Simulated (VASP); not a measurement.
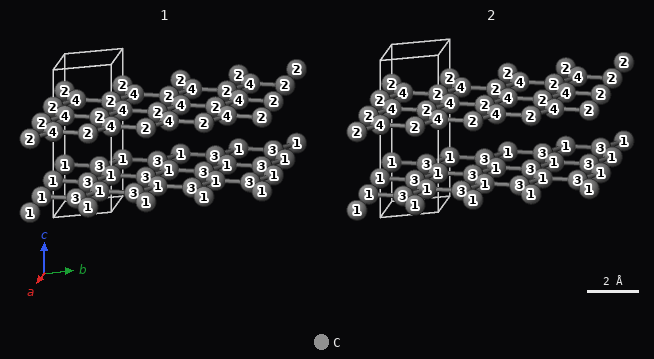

Two geometries of solid C (set up in P6_3/mmc), drawn at one scale. One is the start of a relaxation, the other its converged end. The picture is a ball-and-stick view of the cell of the calculation, repeated 3 × 4 × 1 with one cell outlined, seen slightly off an axis.

All numbers below come from Kohn-Sham DFT of a periodic cell, LDA, VASP PAW LDA potentials, recommended (VASP 6.6.1). (plane-wave cutoff 350 eV; k-point mesh 9 × 9 × 2; occupations gaussian; smearing width 0.02 eV; no spin polarisation)

Question: Which of the two is the end point?

Answer: Structure 1 is the relaxed one. The run lets cell and atoms move. After 15 geometry steps the energy has fallen by 11.9 meV per atom. All forces vanish by symmetry, so only the cell relaxes. The pressure goes from −4.42 to −0.01 GPa. No atom moves by more than 0.005 Å relative to the cell. The volume changes by −6.2 %, with a = b 2.442 → 2.439 Å (−0.2 %), c 6.469 → 6.084 Å (−6.0 %). The space group stays P6_3/mmc (No. 194). It ran on 1 thread of Intel(R) Xeon(R) Platinum 8259CL CPU @ 2.50GHz (Skylake/Cascade Lake), with other jobs on the host.

Limits of the set-up: layers or molecules are held without a dispersion correction, so any spacing between them is unreliable.

The LDA cell relaxation behind this (4 atoms in its input) took 29 s of wall time on one MPI rank of Intel Xeon Platinum 8259CL (Skylake/Cascade Lake). Launch command: `mpirun -np 1 vasp_std > vasp.out`. The machine was shared with other jobs.

Checking the settings:

A setting needs another look in the VASP run above. ENCUT = 350 eV lies below the default cutoff (ENMAX) of the C potential. An incomplete basis shows most in the stress, where it acts as a false pressure (Pulay stress), and so also in a relaxed cell. The usual choice for stresses is about 1.3 times the largest ENMAX.

The run was repeated with this line in the INCAR, and nothing else changed:

```
ENCUT = 520
```

|  | first run | second run |
| --- | --- | --- |
| relaxed volume per atom (Å³) | 7.83 | 8.57 |
| relaxed length of the first cell vector (Å) | 2.439 | 2.448 |
| relaxed length of the third cell vector (Å) | 6.084 | 6.610 |

With the change the relaxed volume per atom grows by 0.74 Å³ (9.5 %). As far as this setting goes, the second run's values are the better ones. The other settings and the input cell are as before, and weren't tested. The table's cell vectors are those of the input file, which needn't be the axes named or drawn above.

Both runs used VASP 6.6.1, the later one in a build with local bug fixes that don't change this comparison. The second took 26 s on one core of an Intel Xeon 6975P-C, on a shared host.
